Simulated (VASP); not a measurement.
**Co: geometry relaxation (part 3 of 3)**

Continued. System: Co (P6₃/mmc, 2 atoms in the cell). Method: Kohn-Sham DFT of a periodic cell, PBE, VASP PAW PBE potentials, recommended, spin-polarised (VASP 6.6.1); cutoff 200 eV, 21×21×10 k-mesh, Gaussian smearing of 0.1 eV, collinear spins. The structure derives from an entry of the Crystallography Open Database.

Geometry of the input (Å; fractional positions):
```
2.5074  0.0000  0.0000
-1.2537  2.1715  0.0000
0.0000  0.0000  4.0699
Co 0.3333  0.6667  0.2500
Co 0.6667  0.3333  0.7500
```

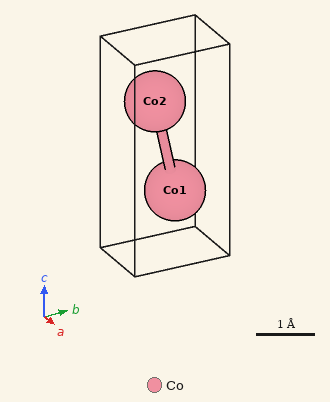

*The geometry at step 5, counting from 0 (ball-and-stick view of the cell of the calculation, seen slightly off an axis; atoms are numbered from 1 in the order of the input).*

Parts of OUTCAR, continued:
```
  FORCE on cell =-STRESS in cart. coord.  units (eV):
  Direction    XX          YY          ZZ          XY          YZ          ZX
  --------------------------------------------------------------------------------------
  -------------------------------------------------------------------------------------
  Total      -10.1266178    -10.1266178    -10.5870409     -0.0000000      0.0000000      0.0000000
  in kB     -790.2168872   -790.2168889   -826.1453831     -0.0000000      0.0000000      0.0000000
  external PRESSURE =    -802.1930531 kB  Pullay stress =       0.0000000 kB

 VOLUME and BASIS-vectors are now :
 -----------------------------------------------------------------------------
  energy-cutoff  :      200.00
  volume of cell :       20.53
      direct lattice vectors                 reciprocal lattice vectors
     2.444665733 -0.000000000  0.000000000     0.409053879  0.236167367  0.000000000
    -1.222332867  2.117142631 -0.000000000     0.000000000  0.472334733  0.000000000
     0.000000000 -0.000000000  3.966971599     0.000000000  0.000000000  0.252081462

 POSITION                                       TOTAL-FORCE (eV/Angst)
 -----------------------------------------------------------------------------------
     -0.00000      1.41143      0.99174         0.000000     -0.000000      0.000000
      1.22233      0.70571      2.97523        -0.000000      0.000000      0.000000
 -----------------------------------------------------------------------------------
    total drift:                                0.000000     -0.000000     -0.000000

  FREE ENERGIE OF THE ION-ELECTRON SYSTEM (eV)
  ---------------------------------------------------
  free  energy   TOTEN  =       -13.6370630042 eV

  energy  without entropy=      -13.6066264305  energy(sigma->0) =      -13.62184472

[... ionic steps 4 to 7 ...]

--------------------------------------- Ionic step        8  -------------------------------------------

 number of electron      18.0000082 magnetization       0.0000654

 number of electron      18.0000082 magnetization      -0.0000081

------------------------ aborting loop because EDIFF is reached ----------------------------------------

  FORCE on cell =-STRESS in cart. coord.  units (eV):
  Direction    XX          YY          ZZ          XY          YZ          ZX
  --------------------------------------------------------------------------------------
  -------------------------------------------------------------------------------------
  Total        0.0457652      0.0457652      0.0455834      0.0000000     -0.0000000      0.0000000
  in kB        4.0333209      4.0333209      4.0172914      0.0000000     -0.0000000      0.0000000
  external PRESSURE =       4.0279777 kB  Pullay stress =       0.0000000 kB

 VOLUME and BASIS-vectors are now :
 -----------------------------------------------------------------------------
  energy-cutoff  :      200.00
  volume of cell :       18.18
      direct lattice vectors                 reciprocal lattice vectors
     2.350587507 -0.000000000 -0.000000000     0.425425557  0.245619560  0.000000000
    -1.175293754  2.035668497  0.000000000     0.000000000  0.491239119  0.000000000
    -0.000000000 -0.000000000  3.799270015     0.000000000  0.000000000  0.263208457

 POSITION                                       TOTAL-FORCE (eV/Angst)
 -----------------------------------------------------------------------------------
     -0.00000      1.35711      0.94982        -0.000000     -0.000000      0.000000
      1.17529      0.67856      2.84945         0.000000      0.000000      0.000000
 -----------------------------------------------------------------------------------
    total drift:                                0.000000     -0.000000     -0.000000

  FREE ENERGIE OF THE ION-ELECTRON SYSTEM (eV)
  ---------------------------------------------------
  free  energy   TOTEN  =       -14.2438262553 eV

  energy  without entropy=      -14.2202510993  energy(sigma->0) =      -14.23203868

--------------------------------------- Ionic step        9  -------------------------------------------

 number of electron      18.0000085 magnetization       0.0000107

------------------------ aborting loop because EDIFF is reached ----------------------------------------

  FORCE on cell =-STRESS in cart. coord.  units (eV):
  Direction    XX          YY          ZZ          XY          YZ          ZX
  --------------------------------------------------------------------------------------
  -------------------------------------------------------------------------------------
  Total       -0.1537075     -0.1537075     -0.1514946      0.0000000      0.0000000     -0.0000000
  in kB      -13.5123472    -13.5123472    -13.3178113      0.0000000      0.0000000     -0.0000000
  external PRESSURE =     -13.4475019 kB  Pullay stress =       0.0000000 kB

 VOLUME and BASIS-vectors are now :
 -----------------------------------------------------------------------------
  energy-cutoff  :      200.00
  volume of cell :       18.23
      direct lattice vectors                 reciprocal lattice vectors
     2.352589047 -0.000000000 -0.000000000     0.425063613  0.245410591  0.000000000
    -1.176294523  2.037401881 -0.000000000     0.000000000  0.490821182  0.000000000
    -0.000000000 -0.000000000  3.802350605     0.000000000  0.000000000  0.262995211

 POSITION                                       TOTAL-FORCE (eV/Angst)
 -----------------------------------------------------------------------------------
     -0.00000      1.35827      0.95059        -0.000000     -0.000000      0.000000
      1.17629      0.67913      2.85176         0.000000      0.000000      0.000000
 -----------------------------------------------------------------------------------
    total drift:                                0.000000     -0.000000     -0.000000

  FREE ENERGIE OF THE ION-ELECTRON SYSTEM (eV)
  ---------------------------------------------------
  free  energy   TOTEN  =       -14.2436835399 eV

  energy  without entropy=      -14.2199946506  energy(sigma->0) =      -14.23183910

--------------------------------------- Ionic step       10  -------------------------------------------

 number of electron      18.0000082 magnetization       0.0000606

 Free energy of the ion-electron system (eV)
  ---------------------------------------------------
  ext. energy  EPLUGINS =         0.00000000
  ---------------------------------------------------
  free energy    TOTEN  =       -14.24383700 eV

  energy without entropy =      -14.22023745  energy(sigma->0) =      -14.23203722

 E-fermi :  12.9613     XC(G=0): -14.4874

 val. band max:       12.9580729423   @ k =   0.3333   0.2857   0.3000
 cond. band min:      12.9640465463   @ k =   0.2857  -0.0000   0.4000
 fundamental gap:      0.0059736040
 Fermi energy:        12.9613176132

 spin component 1

 k-point     1 :       0.0000    0.0000    0.0000
  band No.  band energies     occupation
      1       3.0094      1.00000
      2       7.2531      1.00000
      3      10.6106      1.00000
      4      10.6678      1.00000
      5      10.6678      1.00000
      6      11.1239      1.00000
      7      11.1239      1.00000
      8      11.5980      1.00000
      9      11.5980      1.00000
     10      12.8298      0.96855
     11      13.0374      0.14085
     12      13.0374      0.14084
     13      21.4713      0.00000
     14      36.4226      0.00000
     15      40.1998      0.00000

 k-point     2 :       0.0476    0.0000    0.0000
  band No.  band energies     occupation
      1       3.1012      1.00000
      2       7.3141      1.00000
      3      10.4721      1.00000
      4      10.7193      1.00000
      5      10.7909      1.00000
      6      11.0980      1.00000
      7      11.1700      1.00000
      8      11.5352      1.00000
      9      11.5631      1.00000
     10      12.1236      1.00000
     11      13.0553      0.09184
     12      13.8609      0.00000
     13      21.4788      0.00000
     14      36.1022      0.00000
     15      39.0752      0.00000

 k-point     3 :       0.0952   -0.0000    0.0000
  band No.  band energies     occupation
      1       3.3732      1.00000
      2       7.4878      1.00000
      3      10.2773      1.00000
      4      10.8713      1.00000
      5      10.9160      1.00000
      6      11.0462      1.00000
      7      11.1407      1.00000
      8      11.3061      1.00000
      9      11.4667      1.00000
     10      11.6538      1.00000
     11      13.1026      0.02288
     12      14.8504      0.00000
     13      21.5028      0.00000
     14      34.8594      0.00000
     15      37.7956      0.00000

 k-point     4 :       0.1429   -0.0000    0.0000
  band No.  band energies     occupation
      1       3.8141      1.00000
      2       7.7442      1.00000
      3      10.0583      1.00000
      4      10.5040      1.00000
      5      10.8579      1.00000
      6      11.1164      1.00000
      7      11.1953      1.00000
      8      11.3276      1.00000
      9      11.4930      1.00000
     10      11.5245      1.00000
     11      13.1654      0.00195
     12      15.9171      0.00000
     13      21.5501      0.00000
     14      32.8202      0.00000
     15      36.7778      0.00000

 k-point     5 :       0.1905   -0.0000    0.0000
  band No.  band energies     occupation
      1       4.4032      1.00000
      2       8.0201      1.00000
      3       9.8280      1.00000
      4       9.9003      1.00000
      5      10.7339      1.00000
      6      11.1419      1.00000
      7      11.3486      1.00000
      8      11.4270      1.00000
      9      11.4514      1.00000
     10      11.7954      1.00000
     11      13.1892      0.00064
     12      17.0467      0.00000
     13      21.6131      0.00000
     14      30.5542      0.00000
     15      35.2648      0.00000

 [... the levels of 18 k-points are left out ...]

 k-point    24 :       0.1905    0.0952    0.0000
  band No.  band energies     occupation
      1       5.3433      1.00000
      2       8.3714      1.00000
      3       9.2971      1.00000
      4       9.4942      1.00000
      5      10.6900      1.00000
      6      10.7216      1.00000
      7      11.3458      1.00000
      8      11.6140      1.00000
      9      11.9773      1.00000
     10      12.3754      1.00000
     11      13.2219      0.00011
     12      18.6308      0.00000
     13      21.7860      0.00000
     14      28.4415      0.00000
     15      31.1562      0.00000

 [... further k-points ...]

 spin component 2

 k-point     1 :       0.0000    0.0000    0.0000
  band No.  band energies     occupation
      1       3.0094      1.00000
      2       7.2531      1.00000
      3      10.6107      1.00000
      4      10.6678      1.00000
      5      10.6678      1.00000
      6      11.1239      1.00000
      7      11.1239      1.00000
      8      11.5980      1.00000
      9      11.5980      1.00000
     10      12.8298      0.96856
     11      13.0375      0.14073
     12      13.0375      0.14072
     13      21.4713      0.00000
     14      36.4226      0.00000
     15      40.1998      0.00000

 k-point     2 :       0.0476    0.0000    0.0000
  band No.  band energies     occupation
      1       3.1012      1.00000
      2       7.3141      1.00000
      3      10.4721      1.00000
      4      10.7193      1.00000
      5      10.7909      1.00000
      6      11.0980      1.00000
      7      11.1701      1.00000
      8      11.5352      1.00000
      9      11.5631      1.00000
     10      12.1236      1.00000
     11      13.0554      0.09175
     12      13.8609      0.00000
     13      21.4788      0.00000
     14      36.1022      0.00000
     15      39.0752      0.00000

 k-point     3 :       0.0952   -0.0000    0.0000
  band No.  band energies     occupation
      1       3.3732      1.00000
      2       7.4878      1.00000
      3      10.2774      1.00000
      4      10.8713      1.00000
      5      10.9160      1.00000
      6      11.0462      1.00000
      7      11.1407      1.00000
      8      11.3061      1.00000
      9      11.4667      1.00000
     10      11.6538      1.00000
     11      13.1026      0.02285
     12      14.8504      0.00000
     13      21.5029      0.00000
     14      34.8594      0.00000
     15      37.7956      0.00000

 k-point     4 :       0.1429   -0.0000    0.0000
  band No.  band energies     occupation
      1       3.8141      1.00000
      2       7.7442      1.00000
      3      10.0584      1.00000
      4      10.5041      1.00000
      5      10.8579      1.00000
      6      11.1165      1.00000
      7      11.1953      1.00000
      8      11.3277      1.00000
      9      11.4931      1.00000
     10      11.5245      1.00000
     11      13.1654      0.00195
     12      15.9172      0.00000
     13      21.5501      0.00000
     14      32.8202      0.00000
     15      36.7778      0.00000

 k-point     5 :       0.1905   -0.0000    0.0000
  band No.  band energies     occupation
      1       4.4032      1.00000
      2       8.0201      1.00000
      3       9.8280      1.00000
      4       9.9004      1.00000
      5      10.7340      1.00000
      6      11.1419      1.00000
      7      11.3486      1.00000
      8      11.4270      1.00000
      9      11.4514      1.00000
     10      11.7954      1.00000
     11      13.1892      0.00063
     12      17.0467      0.00000
     13      21.6131      0.00000
     14      30.5542      0.00000
     15      35.2648      0.00000

 [... the levels of 18 k-points are left out ...]

 k-point    24 :       0.1905    0.0952    0.0000
  band No.  band energies     occupation
      1       5.3433      1.00000
      2       8.3714      1.00000
      3       9.2972      1.00000
      4       9.4942      1.00000
      5      10.6901      1.00000
      6      10.7216      1.00000
      7      11.3459      1.00000
      8      11.6141      1.00000
      9      11.9774      1.00000
     10      12.3755      1.00000
     11      13.2219      0.00011
     12      18.6308      0.00000
     13      21.7860      0.00000
     14      28.4415      0.00000
     15      31.1562      0.00000

 [... further k-points ...]

------------------------ aborting loop because EDIFF is reached ----------------------------------------

  FORCE on cell =-STRESS in cart. coord.  units (eV):
  Direction    XX          YY          ZZ          XY          YZ          ZX
  --------------------------------------------------------------------------------------
  -------------------------------------------------------------------------------------
  Total        0.0028717      0.0028717      0.0032398     -0.0000000      0.0000000      0.0000000
  in kB        0.2529521      0.2529521      0.2853698     -0.0000000      0.0000000      0.0000000
  external PRESSURE =       0.2637580 kB  Pullay stress =       0.0000000 kB

 VOLUME and BASIS-vectors are now :
 -----------------------------------------------------------------------------
  energy-cutoff  :      200.00
  volume of cell :       18.19
      direct lattice vectors                 reciprocal lattice vectors
     2.351016102 -0.000000000 -0.000000000     0.425348001  0.245574783  0.000000000
    -1.175508051  2.036039671  0.000000000     0.000000000  0.491149566  0.000000000
    -0.000000000 -0.000000000  3.799929670     0.000000000  0.000000000  0.263162765

 POSITION                                       TOTAL-FORCE (eV/Angst)
 -----------------------------------------------------------------------------------
     -0.00000      1.35736      0.94998        -0.000000      0.000000      0.000000
      1.17551      0.67868      2.84995         0.000000     -0.000000      0.000000
 -----------------------------------------------------------------------------------
    total drift:                                0.000000     -0.000000     -0.000000

  FREE ENERGIE OF THE ION-ELECTRON SYSTEM (eV)
  ---------------------------------------------------
  free  energy   TOTEN  =       -14.2438369998 eV

  energy  without entropy=      -14.2202374457  energy(sigma->0) =      -14.23203722

 reached required accuracy - stopping structural energy minimisation

 total charge

# of ion       s       p       d       tot
------------------------------------------
    1        0.563   0.694   7.487   8.744
    2        0.563   0.694   7.487   8.744
--------------------------------------------------
tot          1.126   1.388  14.975  17.488

 magnetization (x)

# of ion       s       p       d       tot
------------------------------------------
    1       -0.000  -0.000   0.000   0.000
    2       -0.000  -0.000   0.000   0.000
--------------------------------------------------
tot         -0.000  -0.000   0.000   0.000
```

CONTCAR:
```
Co
   1.00000000000000
     2.3510161023546976   -0.0000000000000000   -0.0000000000000000
    -1.1755080511773488    2.0360396714174360    0.0000000000000000
    -0.0000000000000000   -0.0000000000000000    3.7999296701061631
  Co
     2
Direct
     0.3333333300000021    0.6666666699999979    0.2500000000000000
     0.6666666699999979    0.3333333300000021    0.7500000000000000

  0.00000000E+00  0.00000000E+00  0.00000000E+00
  0.00000000E+00  0.00000000E+00  0.00000000E+00
```

Trajectory as extended XYZ (Å, eV, eV/Å), 10 frames, from step=0 to step=9:
```
2
Lattice="2.5074 0.0000 0.0000 -1.2537 2.1715 0.0000 0.0000 0.0000 4.0699" Properties=species:S:1:pos:R:3:forces:R:3 step=0 energy=-13.10179
Co    0.0000    1.4476    1.0175    0.0000   0.0000   0.0000
Co    1.2537    0.7238    3.0524    0.0000   0.0000   0.0000
2
Lattice="1.5290 -0.0000 0.0000 -0.7645 1.3242 -0.0000 0.0000 -0.0000 2.4646" Properties=species:S:1:pos:R:3:forces:R:3 step=1 energy=80.77206
Co    0.0000    0.8828    0.6162    0.0000   0.0000   0.0000
Co    0.7645    0.4414    1.8485    0.0000   0.0000   0.0000
2
Lattice="2.4447 -0.0000 0.0000 -1.2223 2.1171 -0.0000 0.0000 -0.0000 3.9670" Properties=species:S:1:pos:R:3:forces:R:3 step=2 energy=-13.63706
Co    0.0000    1.4114    0.9917    0.0000   0.0000   0.0000
Co    1.2223    0.7057    2.9752    0.0000   0.0000   0.0000
2
Lattice="2.3830 -0.0000 0.0000 -1.1915 2.0637 -0.0000 0.0000 -0.0000 3.8658" Properties=species:S:1:pos:R:3:forces:R:3 step=3 energy=-14.16514
Co    0.0000    1.3758    0.9664    0.0000   0.0000   0.0000
Co    1.1915    0.6879    2.8993    0.0000   0.0000   0.0000
2
Lattice="2.3510 -0.0000 0.0000 -1.1755 2.0360 -0.0000 0.0000 -0.0000 3.8133" Properties=species:S:1:pos:R:3:forces:R:3 step=4 energy=-14.24299
Co    0.0000    1.3574    0.9533    0.0000   0.0000   0.0000
Co    1.1755    0.6787    2.8600    0.0000   0.0000   0.0000
2
Lattice="2.3479 -0.0000 0.0000 -1.1739 2.0333 -0.0000 0.0000 -0.0000 3.8082" Properties=species:S:1:pos:R:3:forces:R:3 step=5 energy=-14.24347
Co    0.0000    1.3555    0.9520    0.0000   0.0000   0.0000
Co    1.1739    0.6778    2.8561    0.0000   0.0000   0.0000
2
Lattice="2.3527 -0.0000 -0.0000 -1.1763 2.0375 0.0000 -0.0000 -0.0000 3.7924" Properties=species:S:1:pos:R:3:forces:R:3 step=6 energy=-14.24361
Co    0.0000    1.3583    0.9481    0.0000   0.0000   0.0000
Co    1.1763    0.6792    2.8443    0.0000   0.0000   0.0000
2
Lattice="2.3506 -0.0000 -0.0000 -1.1753 2.0357 0.0000 -0.0000 -0.0000 3.7993" Properties=species:S:1:pos:R:3:forces:R:3 step=7 energy=-14.24383
Co    0.0000    1.3571    0.9498    0.0000   0.0000   0.0000
Co    1.1753    0.6786    2.8495    0.0000   0.0000   0.0000
2
Lattice="2.3526 -0.0000 -0.0000 -1.1763 2.0374 -0.0000 -0.0000 -0.0000 3.8024" Properties=species:S:1:pos:R:3:forces:R:3 step=8 energy=-14.24368
Co    0.0000    1.3583    0.9506    0.0000   0.0000   0.0000
Co    1.1763    0.6791    2.8518    0.0000   0.0000   0.0000
2
Lattice="2.3510 -0.0000 -0.0000 -1.1755 2.0360 0.0000 -0.0000 -0.0000 3.7999" Properties=species:S:1:pos:R:3:forces:R:3 step=9 energy=-14.24384
Co    0.0000    1.3574    0.9500    0.0000   0.0000   0.0000
Co    1.1755    0.6787    2.8499    0.0000   0.0000   0.0000
```

Run time: the PBE cell relaxation behind this (2 atoms in its input) took 5.3 min of wall time on one MPI rank of Intel Xeon Platinum 8259CL (Skylake/Cascade Lake). Launch command: `mpirun -np 1 vasp_std > vasp.out`. The host was shared with other jobs, which can slow a run.

A second look at the settings:

A setting needs another look in the VASP run above. ENCUT = 200 eV lies below the default cutoff (ENMAX) of the Co potential. An incomplete basis shows most in the stress, where it acts as a false pressure (Pulay stress), and so also in a relaxed cell. The usual choice for stresses is about 1.3 times the largest ENMAX.

The run was repeated with this line in the INCAR, and nothing else changed:

```
ENCUT = 360
```

|  | first run | second run |
| --- | --- | --- |
| relaxed volume per atom (Å³) | 9.09 | 10.79 |
| relaxed length of the first cell vector (Å) | 2.351 | 2.489 |
| relaxed length of the third cell vector (Å) | 3.800 | 4.023 |
| size of the cell's net moment (μB) | 0.00 | 3.19 |

With the change the net moment rises by 3.19 μB and the relaxed volume per atom grows by 1.70 Å³ (19 %). The two runs also end with different moments, so these changes may include one of magnetic state.

Both runs used VASP 6.6.1, the later one in a build with local bug fixes that don't change this comparison. The second took 276 s on one core of an Intel Xeon Platinum 8259CL, on a shared host.
